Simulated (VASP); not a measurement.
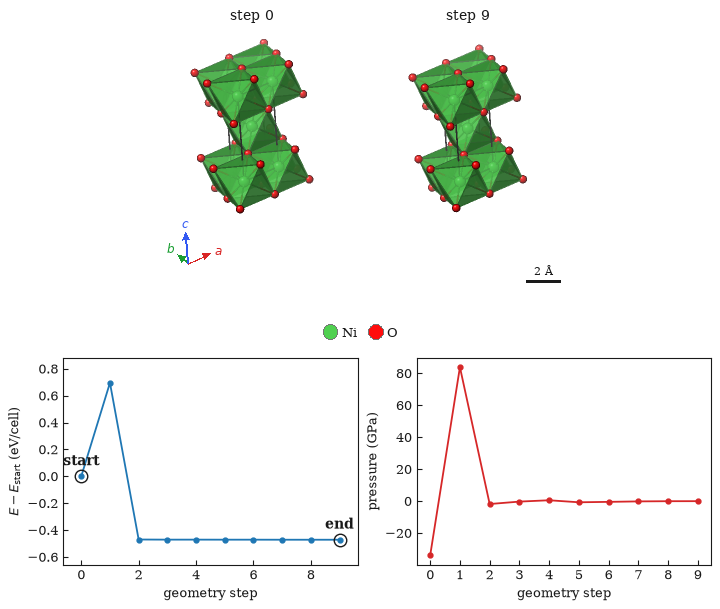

First and last geometry of a relaxation of solid NiO (set up in Fm-3m), with the history of the run. A polyhedral model of the reduced cell, seen slightly off an axis. Lengths and directions refer to the drawn axes.

The run lets cell and atoms move.

All numbers below come from VASP, Kohn-Sham DFT of a periodic cell, LDA, VASP PAW LDA potentials, recommended.

Input file:
```
PREC = Accurate
ENCUT = 350
EDIFF = 1E-7
ISMEAR = 0
SIGMA = 0.02
LREAL = False
LASPH = True
NELM = 120
ALGO = Normal
ISIF = 3
LWAVE = False
LCHARG = False
ISPIN = 2
MAGMOM = 2 -2 0 0
LORBIT = 11
LMAXMIX = 4
GGA = CA
IBRION = 2
NSW = 80
EDIFFG = -0.002
```

Launched with:
```bash
cat potpaw_LDA.64/Ni/POTCAR potpaw_LDA.64/O/POTCAR > POTCAR
mpirun -np 1 vasp_std > vasp.out
```

Read the history and describe the run.

It converged. Over 9 geometry steps the energy falls by 0.471 eV per cell of the calculation. All forces vanish by symmetry, so only the cell relaxes. Pressure: −33.98 GPa at the start and −0.02 GPa at the end. The atoms keep their places relative to the cell (all moves are under 0.005 Å). The drawn cell changes as follows: a = b 2.950 → 2.843 Å (−3.6 %), c 5.109 → 4.887 Å (−4.4 %), α 73.2° → 73.1°, β 73.2° → 73.1°; the volume changes by −11.2 %. Among the contacts that change: Ni–O 2.086 → 2.005 Å. The space group (tolerance 0.01 Å) goes from Fm-3m (No. 225) to R-3m (No. 166). At step 1 the optimiser overshot: the energy rose above the start, and the next steps came back. The volume changes by over a tenth within one run on a fixed set of plane waves, so the end point should be relaxed again from the new cell. It ran on 1 thread of AMD EPYC 9R14 (Zen 4) (shared host).

Cost: the LDA cell relaxation behind this (4 atoms in its input) took 98 s on one MPI rank of AMD EPYC 9R14 (Zen 4). The machine was shared with other jobs, which can slow a run.

Checking the settings:

There is a fault in the input of the VASP run above. ENCUT = 350 eV lies below the default cutoff (ENMAX) of the O potential. An incomplete basis shows most in the stress, where it acts as a false pressure (Pulay stress), and so also in a relaxed cell. The usual choice for stresses is about 1.3 times the largest ENMAX.

The run was repeated with this line in the INCAR, all else as before:

```
ENCUT = 520
```

|  | first run | second run |
| --- | --- | --- |
| relaxed volume per atom (Å³) | 8.06 | 8.36 |
| relaxed length of the first cell vector (Å) | 2.843 | 2.883 |
| relaxed length of the third cell vector (Å) | 4.887 | 4.936 |

With the change the relaxed volume per atom grows by 0.30 Å³ (3.7 %). As far as this setting goes, the second run's values are the better ones. But the second run ends far from its input cell, whose plane waves it kept, so it should be relaxed again from there. The other settings and the input cell are as before, and weren't tested. The table's cell vectors are those of the input file, which needn't be the axes named or drawn above.

Both runs used VASP 6.6.1, the later one in a build with local bug fixes that don't change this comparison. The second took 112 s on one core of an Intel Xeon 6975P-C, on a shared host.
